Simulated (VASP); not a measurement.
## AlGaN$_{2}$: geometry relaxation (part 1 of 5)

- system: AlGaN$_{2}$ (P1, 16 atoms in the cell)
- method: Kohn-Sham DFT of a periodic cell, LDA, VASP PAW LDA potentials, recommended, no spin polarisation (VASP 6.6.1)

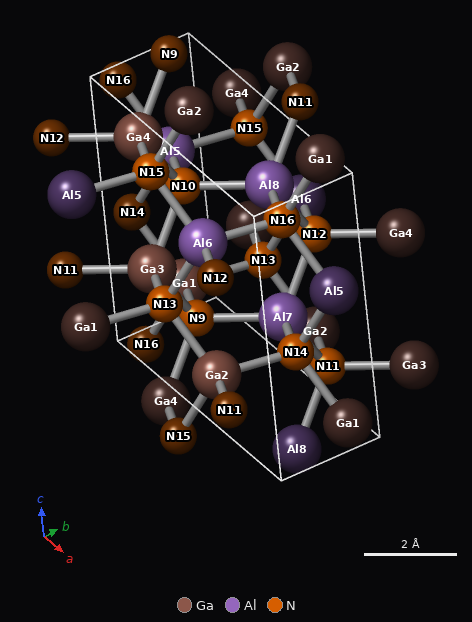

Figure 1. The input geometry (ball-and-stick view of the cell of the calculation, seen slightly off an axis; neighbours outside the cell are drawn fainter; atoms are numbered from 1 in the order of the input).

Results in brief:

- outcome: converged
- space group (tolerance 0.01 Å): P1 (1)
- electrons treated: 104
- free energy: −122.8073 eV
- Fermi energy: 6.587 eV
- gap on the k-point mesh: 3.63 eV
- pressure: 0.01 GPa
- final volume: 159.57 Å³
- largest force (length of the vector) at the end: 0.003 eV/Å
- final cell: a = 5.805 Å, b = 5.805 Å, c = 6.111 Å, α = 105.30°, β = 105.26°, γ = 116.47°
- hardware: 1 thread of Intel Xeon (Sapphire Rapids), 256 GiB of memory available, shared host
- wall time: 18 min
- peak memory: 0.2 GiB

Notes:

The volume changed by more than 5 % on the plane waves of the start, so the result carries a basis error; a second relaxation from the end is advised.

INCAR:
```
ALGO = Normal ; EDIFF = 1E-7
EDIFFG = -0.005 ; ENCUT = 300
GGA = CA ; IBRION = 2
ISIF = 3 ; ISMEAR = 0
LASPH = True ; LCHARG = False
LREAL = False ; LWAVE = False
NELM = 100 ; NSW = 40
PREC = Accurate ; SIGMA = 0.02
```

KPOINTS:
```
k-points
0
Gamma
  3 3 3
```

POSCAR:
```
AlGaN2
1.0
    3.1668909200      0.0000000000      5.0783767300
    3.1668909200      0.0000000000     -5.0783767300
   -3.1668909200      5.4852159500      0.0000000000
Ga Al N
4 4 8
Direct
    0.0829768400      0.5836898300      0.1666666600
    0.5829768400      0.0836898400      0.1666666600
    0.1663101700      0.1670231600      0.3333333400
    0.1663101700      0.1670231600      0.8333333400
    0.0829768400      0.5836898300      0.6666666600
    0.5829768400      0.0836898400      0.6666666600
    0.6663101600      0.6670231600      0.3333333400
    0.6663101600      0.6670231600      0.8333333400
    0.2736898400      0.3929768400      0.1666666600
    0.2736898400      0.3929768400      0.6666666600
    0.7736898400      0.8929768400      0.1666666600
    0.7736898400      0.8929768400      0.6666666600
    0.3570231600      0.9763101600      0.3333333400
    0.8570231600      0.4763101600      0.3333333400
    0.3570231600      0.9763101600      0.8333333400
    0.8570231600      0.4763101600      0.8333333400
```

Command:
```bash
mpirun -np 1 vasp_std > vasp.out
```

OSZICAR:
```
N       E                     dE             d eps       ncg     rms          rms(c)
DAV:   1     0.101525042240E+04    0.10153E+04   -0.32509E+04  1868   0.181E+03
DAV:   2     0.773294350991E+02   -0.93792E+03   -0.90091E+03  1968   0.540E+02
DAV:   3    -0.120401921784E+03   -0.19773E+03   -0.19079E+03  2008   0.187E+02
DAV:   4    -0.137000139227E+03   -0.16598E+02   -0.16503E+02  2456   0.588E+01
DAV:   5    -0.137342414299E+03   -0.34228E+00   -0.34104E+00  2168   0.874E+00    0.216E+01
DAV:   6    -0.121310433867E+03    0.16032E+02   -0.62398E+01  3264   0.609E+01    0.812E+00
DAV:   7    -0.121393975994E+03   -0.83542E-01   -0.67736E+00  1968   0.104E+01    0.583E+00
DAV:   8    -0.121197833623E+03    0.19614E+00   -0.11676E+00  2532   0.106E+01    0.129E+00
DAV:   9    -0.121139894977E+03    0.57939E-01   -0.35561E-01  2912   0.731E+00    0.516E-01
DAV:  10    -0.121141398441E+03   -0.15035E-02   -0.23808E-02  2016   0.115E+00    0.213E-01
DAV:  11    -0.121141482118E+03   -0.83677E-04   -0.35220E-03  2576   0.126E+00    0.615E-02
DAV:  12    -0.121141503757E+03   -0.21639E-04   -0.91434E-04  2648   0.544E-01    0.340E-02
DAV:  13    -0.121141532527E+03   -0.28770E-04   -0.33383E-04  2450   0.124E-01    0.156E-02
DAV:  14    -0.121141533762E+03   -0.12355E-05   -0.23481E-05  2644   0.630E-02    0.955E-03
DAV:  15    -0.121141532659E+03    0.11035E-05   -0.64250E-06  3190   0.732E-02    0.312E-03
DAV:  16    -0.121141532954E+03   -0.29523E-06   -0.62695E-06  2588   0.207E-02    0.176E-03
DAV:  17    -0.121141533045E+03   -0.90764E-07   -0.13668E-06  1596   0.114E-02    0.141E-03
DAV:  18    -0.121141533003E+03    0.41839E-07   -0.27960E-07  1380   0.220E-02
   1 F= -.12114153E+03 E0= -.12114153E+03  d E =-.121142E+03
       N       E                     dE             d eps       ncg     rms          rms(c)
DAV:   1    -0.172034731806E+03   -0.50893E+02   -0.76651E+02  2800   0.352E+02    0.486E+01
DAV:   2    -0.124563884098E+03    0.47471E+02   -0.14386E+02  2400   0.353E+02    0.176E+01
DAV:   3    -0.119741027185E+03    0.48229E+01   -0.39056E+01  2320   0.334E+01    0.824E+00
DAV:   4    -0.118473828542E+03    0.12672E+01   -0.10943E+00  2728   0.152E+01    0.495E+00
DAV:   5    -0.117751590719E+03    0.72224E+00   -0.68420E-01  2808   0.169E+01    0.132E+00
DAV:   6    -0.117733132950E+03    0.18458E-01   -0.29931E-01  3144   0.727E+00    0.690E-01
DAV:   7    -0.117738060292E+03   -0.49273E-02   -0.69028E-02  2280   0.236E+00    0.347E-01
DAV:   8    -0.117738627426E+03   -0.56713E-03   -0.86615E-03  2136   0.153E+00    0.172E-01
DAV:   9    -0.117738683423E+03   -0.55997E-04   -0.13914E-03  2544   0.102E+00    0.267E-02
DAV:  10    -0.117738729678E+03   -0.46255E-04   -0.83190E-04  2488   0.509E-01    0.292E-02
DAV:  11    -0.117738739242E+03   -0.95642E-05   -0.16657E-04  1944   0.143E-01    0.157E-02
DAV:  12    -0.117738739775E+03   -0.53289E-06   -0.26274E-05  2544   0.104E-01    0.547E-03
DAV:  13    -0.117738739560E+03    0.21496E-06   -0.60937E-06  2564   0.576E-02    0.238E-03
DAV:  14    -0.117738739735E+03   -0.17541E-06   -0.21995E-06  2072   0.115E-02    0.176E-03
DAV:  15    -0.117738739726E+03    0.89440E-08   -0.17905E-07  1204   0.656E-03
   2 F= -.11773874E+03 E0= -.11773874E+03  d E =0.340279E+01
       N       E                     dE             d eps       ncg     rms          rms(c)
DAV:   1    -0.139896018837E+03   -0.22157E+02   -0.36088E+02  2552   0.323E+02    0.253E+01
DAV:   2    -0.127108691311E+03    0.12787E+02   -0.44369E+01  2584   0.729E+01    0.128E+01
DAV:   3    -0.122937655037E+03    0.41710E+01   -0.13804E+01  2800   0.562E+01    0.280E+00
DAV:   4    -0.122896057224E+03    0.41598E-01   -0.41023E+00  1948   0.110E+01    0.199E+00
DAV:   5    -0.122718178983E+03    0.17788E+00   -0.48007E-01  2520   0.463E+00    0.697E-01
DAV:   6    -0.122706962700E+03    0.11216E-01   -0.57496E-02  2400   0.351E+00    0.493E-01
DAV:   7    -0.122706260643E+03    0.70206E-03   -0.12949E-02  2568   0.107E+00    0.324E-01
DAV:   8    -0.122706177725E+03    0.82918E-04   -0.15725E-03  2560   0.687E-01    0.196E-01
DAV:   9    -0.122706119552E+03    0.58173E-04   -0.53738E-04  2768   0.533E-01    0.969E-02
DAV:  10    -0.122706138684E+03   -0.19132E-04   -0.27439E-04  3208   0.165E-01    0.324E-02
DAV:  11    -0.122706132574E+03    0.61103E-05   -0.82286E-05  2440   0.797E-02    0.150E-02
DAV:  12    -0.122706130851E+03    0.17221E-05   -0.15328E-05  2804   0.557E-02    0.777E-03
DAV:  13    -0.122706130508E+03    0.34377E-06   -0.34162E-06  3216   0.398E-02    0.605E-03
DAV:  14    -0.122706130243E+03    0.26503E-06   -0.16468E-06  2232   0.322E-02    0.227E-03
DAV:  15    -0.122706130347E+03   -0.10468E-06   -0.16876E-06  2656   0.162E-02    0.822E-04
DAV:  16    -0.122706130392E+03   -0.44936E-07   -0.58148E-07  1584   0.567E-03
   3 F= -.12270613E+03 E0= -.12270613E+03  d E =-.156460E+01
       N       E                     dE             d eps       ncg     rms          rms(c)
DAV:   1    -0.122725546086E+03   -0.19416E-01   -0.25921E-01  2576   0.747E+00    0.744E-01
DAV:   2    -0.122714087646E+03    0.11458E-01   -0.35774E-02  2576   0.338E+00    0.342E-01
DAV:   3    -0.122711111840E+03    0.29758E-02   -0.61839E-03  2624   0.132E+00    0.820E-02
DAV:   4    -0.122710938037E+03    0.17380E-03   -0.18029E-03  1912   0.242E-01    0.761E-02
DAV:   5    -0.122710883641E+03    0.54396E-04   -0.92929E-05  2720   0.117E-01    0.503E-02
DAV:   6    -0.122710847882E+03    0.35760E-04   -0.35698E-05  2440   0.156E-01    0.109E-02
DAV:   7    -0.122710847204E+03    0.67734E-06   -0.14957E-05  2576   0.815E-02    0.305E-03
DAV:   8    -0.122710847361E+03   -0.15684E-06   -0.52315E-06  3352   0.259E-02    0.254E-03
DAV:   9    -0.122710847479E+03   -0.11765E-06   -0.20607E-06  1904   0.826E-03    0.232E-03
DAV:  10    -0.122710847448E+03    0.30303E-07   -0.10115E-07  1108   0.118E-02
   4 F= -.12271085E+03 E0= -.12271085E+03  d E =-.156931E+01
       N       E                     dE             d eps       ncg     rms          rms(c)
DAV:   1    -0.122713234491E+03   -0.23870E-02   -0.46923E-02  2576   0.319E+00    0.316E-01
DAV:   2    -0.122711167151E+03    0.20673E-02   -0.64515E-03  2576   0.144E+00    0.146E-01
DAV:   3    -0.122710627450E+03    0.53970E-03   -0.11274E-03  2624   0.569E-01    0.347E-02
DAV:   4    -0.122710596885E+03    0.30566E-04   -0.33166E-04  1912   0.106E-01    0.329E-02
DAV:   5    -0.122710587425E+03    0.94592E-05   -0.17715E-05  2720   0.523E-02    0.221E-02
DAV:   6    -0.122710580633E+03    0.67923E-05   -0.67552E-06  2426   0.714E-02    0.466E-03
DAV:   7    -0.122710580465E+03    0.16860E-06   -0.29456E-06  2456   0.366E-02    0.137E-03
DAV:   8    -0.122710580463E+03    0.14134E-08   -0.74176E-07  2036   0.125E-02
   5 F= -.12271058E+03 E0= -.12271058E+03  d E =-.156905E+01
       N       E                     dE             d eps       ncg     rms          rms(c)
DAV:   1    -0.122722994639E+03   -0.12414E-01   -0.38909E+01  1784   0.255E+01    0.130E+00
DAV:   2    -0.122807511779E+03   -0.84517E-01   -0.11811E+00  2384   0.534E+00    0.696E-01
DAV:   3    -0.122793364151E+03    0.14148E-01   -0.35012E-02  2296   0.174E+00    0.448E-01
DAV:   4    -0.122790395486E+03    0.29687E-02   -0.24555E-02  2456   0.107E+00    0.128E-01
DAV:   5    -0.122790704551E+03   -0.30907E-03   -0.52238E-03  2504   0.910E-01    0.573E-02
DAV:   6    -0.122790723348E+03   -0.18798E-04   -0.65187E-04  2410   0.432E-01    0.366E-02
DAV:   7    -0.122790729102E+03   -0.57534E-05   -0.16807E-04  2088   0.119E-01    0.266E-02
DAV:   8    -0.122790724007E+03    0.50953E-05   -0.50436E-05  2560   0.150E-01    0.714E-03
DAV:   9    -0.122790724902E+03   -0.89511E-06   -0.13910E-05  2208   0.283E-02    0.321E-03
DAV:  10    -0.122790724882E+03    0.20225E-07   -0.19031E-06  2484   0.242E-02    0.176E-03
DAV:  11    -0.122790724894E+03   -0.12156E-07   -0.40174E-07  1504   0.939E-03
   6 F= -.12279072E+03 E0= -.12279072E+03  d E =-.801444E-01
       N       E                     dE             d eps       ncg     rms          rms(c)
DAV:   1    -0.122794443457E+03   -0.37186E-02   -0.17969E+00  1736   0.544E+00    0.234E-01
DAV:   2    -0.122797844857E+03   -0.34014E-02   -0.48965E-02  2384   0.107E+00    0.141E-01
DAV:   3    -0.122797190447E+03    0.65441E-03   -0.18431E-03  2248   0.335E-01    0.710E-02
DAV:   4    -0.122797137942E+03    0.52505E-04   -0.97319E-04  2464   0.240E-01    0.197E-02
DAV:   5    -0.122797146663E+03   -0.87217E-05   -0.15661E-04  2392   0.162E-01    0.128E-02
DAV:   6    -0.122797147649E+03   -0.98571E-06   -0.24390E-05  2424   0.807E-02    0.702E-03
DAV:   7    -0.122797147601E+03    0.48511E-07   -0.62472E-06  2324   0.321E-02    0.452E-03
DAV:   8    -0.122797147481E+03    0.11925E-06   -0.20052E-06  2272   0.220E-02    0.116E-03
DAV:   9    -0.122797147526E+03   -0.44422E-07   -0.60124E-07  1690   0.665E-03
   7 F= -.12279715E+03 E0= -.12279715E+03  d E =-.865671E-01
       N       E                     dE             d eps       ncg     rms          rms(c)
DAV:   1    -0.122823729414E+03   -0.26582E-01   -0.15970E+00  2616   0.118E+01    0.115E+00
DAV:   2    -0.122807781665E+03    0.15948E-01   -0.18179E-01  2760   0.537E+00    0.491E-01
DAV:   3    -0.122802986672E+03    0.47950E-02   -0.19425E-02  3352   0.150E+00    0.192E-01
DAV:   4    -0.122802050993E+03    0.93568E-03   -0.42485E-03  2762   0.652E-01    0.585E-02
DAV:   5    -0.122802074586E+03   -0.23593E-04   -0.12108E-03  1920   0.330E-01    0.413E-02
DAV:   6    -0.122802072621E+03    0.19650E-05   -0.10779E-04  2474   0.140E-01    0.256E-02
DAV:   7    -0.122802069389E+03    0.32321E-05   -0.21068E-05  2560   0.111E-01    0.140E-02
DAV:   8    -0.122802068268E+03    0.11212E-05   -0.83753E-06  2538   0.462E-02    0.309E-03
DAV:   9    -0.122802068283E+03   -0.15008E-07   -0.28059E-06  2592   0.245E-02    0.151E-03
DAV:  10    -0.122802068443E+03   -0.15954E-06   -0.19689E-06  1670   0.974E-03    0.181E-03
DAV:  11    -0.122802068422E+03    0.20964E-07   -0.18377E-07  1278   0.142E-02
   8 F= -.12280207E+03 E0= -.12280207E+03  d E =-.492090E-02
       N       E                     dE             d eps       ncg     rms          rms(c)
DAV:   1    -0.122805644509E+03   -0.35761E-02   -0.16078E-01  2608   0.370E+00    0.370E-01
DAV:   2    -0.122804044142E+03    0.16004E-02   -0.18728E-02  2744   0.172E+00    0.157E-01
DAV:   3    -0.122803557596E+03    0.48655E-03   -0.19901E-03  3304   0.468E-01    0.620E-02
DAV:   4    -0.122803461791E+03    0.95805E-04   -0.42967E-04  2792   0.205E-01    0.176E-02
DAV:   5    -0.122803464190E+03   -0.23984E-05   -0.12171E-04  1928   0.101E-01    0.120E-02
DAV:   6    -0.122803464032E+03    0.15831E-06   -0.10056E-05  2488   0.419E-02    0.742E-03
DAV:   7    -0.122803463757E+03    0.27451E-06   -0.17877E-06  2288   0.317E-02    0.440E-03
DAV:   8    -0.122803463638E+03    0.11881E-06   -0.71372E-07  1648   0.127E-02    0.929E-04
DAV:   9    -0.122803463640E+03   -0.19736E-08   -0.23863E-07  1494   0.700E-03
   9 F= -.12280346E+03 E0= -.12280346E+03  d E =-.631611E-02
       N       E                     dE             d eps       ncg     rms          rms(c)
DAV:   1    -0.122806413273E+03   -0.29496E-02   -0.56681E-01  2168   0.509E+00    0.430E-01
DAV:   2    -0.122806369476E+03    0.43797E-04   -0.43221E-02  2312   0.229E+00    0.188E-01
DAV:   3    -0.122805827458E+03    0.54202E-03   -0.44409E-03  2752   0.408E-01    0.808E-02
DAV:   4    -0.122805657846E+03    0.16961E-03   -0.44699E-04  2704   0.254E-01    0.273E-02
DAV:   5    -0.122805652361E+03    0.54848E-05   -0.18495E-04  2184   0.135E-01    0.130E-02
DAV:   6    -0.122805653868E+03   -0.15064E-05   -0.42050E-05  2408   0.766E-02    0.717E-03
DAV:   7    -0.122805653872E+03   -0.42692E-08   -0.75662E-06  2386   0.522E-02    0.531E-03
DAV:   8    -0.122805653896E+03   -0.23923E-07   -0.26206E-06  2384   0.179E-02    0.281E-03
DAV:   9    -0.122805653892E+03    0.43037E-08   -0.67846E-07  1568   0.104E-02
  10 F= -.12280565E+03 E0= -.12280565E+03  d E =-.219025E-02
       N       E                     dE             d eps       ncg     rms          rms(c)
DAV:   1    -0.122805653988E+03   -0.91843E-07   -0.32500E-05  2300   0.408E-02    0.305E-03
DAV:   2    -0.122805654012E+03   -0.24173E-07   -0.26178E-06  2320   0.181E-02    0.160E-03
DAV:   3    -0.122805653979E+03    0.32715E-07   -0.20239E-07  1240   0.698E-03
  11 F= -.12280565E+03 E0= -.12280565E+03  d E =-.219034E-02
       N       E                     dE             d eps       ncg     rms          rms(c)
DAV:   1    -0.122806036916E+03   -0.38290E-03   -0.23777E-01  1808   0.237E+00    0.991E-02
DAV:   2    -0.122806713239E+03   -0.67632E-03   -0.85208E-03  2312   0.629E-01    0.530E-02
DAV:   3    -0.122806675221E+03    0.38018E-04   -0.52647E-04  2352   0.175E-01    0.280E-02
DAV:   4    -0.122806657682E+03    0.17540E-04   -0.10074E-04  2664   0.198E-01    0.770E-03
DAV:   5    -0.122806659269E+03   -0.15874E-05   -0.34722E-05  2512   0.820E-02    0.528E-03
DAV:   6    -0.122806659635E+03   -0.36570E-06   -0.76433E-06  2308   0.223E-02    0.299E-03
DAV:   7    -0.122806659581E+03    0.53493E-07   -0.67653E-07  1672   0.154E-02
  12 F= -.12280666E+03 E0= -.12280666E+03  d E =-.100560E-02
       N       E                     dE             d eps       ncg     rms          rms(c)
DAV:   1    -0.122806665467E+03   -0.58319E-05   -0.34074E-02  1814   0.898E-01    0.378E-02
DAV:   2    -0.122806762487E+03   -0.97020E-04   -0.12277E-03  2320   0.238E-01    0.201E-02
DAV:   3    -0.122806757003E+03    0.54840E-05   -0.75185E-05  2332   0.641E-02    0.106E-02
DAV:   4    -0.122806754481E+03    0.25223E-05   -0.14338E-05  2640   0.754E-02    0.287E-03
DAV:   5    -0.122806754729E+03   -0.24796E-06   -0.51275E-06  2474   0.310E-02    0.200E-03
DAV:   6    -0.122806754780E+03   -0.50921E-07   -0.10862E-06  1964   0.844E-03    0.113E-03
DAV:   7    -0.122806754772E+03    0.75142E-08   -0.10110E-07  1114   0.648E-03
  13 F= -.12280675E+03 E0= -.12280675E+03  d E =-.110079E-02
       N       E                     dE             d eps       ncg     rms          rms(c)
DAV:   1    -0.122806923504E+03   -0.16872E-03   -0.10254E-01  1784   0.158E+00    0.749E-02
DAV:   2    -0.122807181732E+03   -0.25823E-03   -0.37449E-03  2272   0.484E-01    0.378E-02
DAV:   3    -0.122807169215E+03    0.12517E-04   -0.34972E-04  2240   0.156E-01    0.198E-02
DAV:   4    -0.122807162527E+03    0.66881E-05   -0.67736E-05  2672   0.169E-01    0.662E-03
DAV:   5    -0.122807163775E+03   -0.12479E-05   -0.26398E-05  2616   0.716E-02    0.463E-03
DAV:   6    -0.122807164302E+03   -0.52664E-06   -0.76267E-06  2344   0.195E-02    0.245E-03
DAV:   7    -0.122807164276E+03    0.25555E-07   -0.37266E-07  1496   0.119E-02
  14 F= -.12280716E+03 E0= -.12280716E+03  d E =-.409504E-03
       N       E                     dE             d eps       ncg     rms          rms(c)
DAV:   1    -0.122807170309E+03   -0.60078E-05   -0.10411E-02  1802   0.501E-01    0.240E-02
DAV:   2    -0.122807196399E+03   -0.26090E-04   -0.38179E-04  2264   0.155E-01    0.120E-02
DAV:   3    -0.122807195226E+03    0.11728E-05   -0.36624E-05  2256   0.513E-02    0.637E-03
DAV:   4    -0.122807194535E+03    0.69064E-06   -0.71357E-06  2640   0.558E-02    0.207E-03
DAV:   5    -0.122807194684E+03   -0.14862E-06   -0.28750E-06  2472   0.236E-02    0.146E-03
DAV:   6    -0.122807194738E+03   -0.53604E-07   -0.80042E-07  1708   0.604E-03
  15 F= -.12280719E+03 E0= -.12280719E+03  d E =-.439966E-03
       N       E                     dE             d eps       ncg     rms          rms(c)
DAV:   1    -0.122807367717E+03   -0.17303E-03   -0.50252E-02  2056   0.141E+00    0.124E-01
```

(Continued in part 2 of 5.)

Refining the calculation:

There is a fault in the input of the VASP run above. ENCUT = 300 eV lies below the default cutoff (ENMAX) of the N potential. An incomplete basis shows most in the stress, where it acts as a false pressure (Pulay stress), and so also in a relaxed cell. The usual choice for stresses is about 1.3 times the largest ENMAX.

The run was repeated with this line in the INCAR, and nothing else changed:

```
ENCUT = 520
```

|  | first run | second run |
| --- | --- | --- |
| relaxed volume per atom (Å³) | 9.97 | 10.68 |
| relaxed length of the first cell vector (Å) | 5.805 | 5.946 |
| relaxed length of the third cell vector (Å) | 6.111 | 6.247 |
| gap on the k mesh (eV) | 3.63 | 3.18 |

With the change the relaxed volume per atom grows by 0.71 Å³ (7.1 %) and the gap falls by 0.45 eV. As far as this setting goes, the second run's values are the better ones. The other settings and the input cell are as before, and weren't tested.

Both runs used VASP 6.6.1, the later one in a build with local bug fixes that don't change this comparison. The second took 21 min on one core of an Intel Xeon 6975P-C, on a shared host.
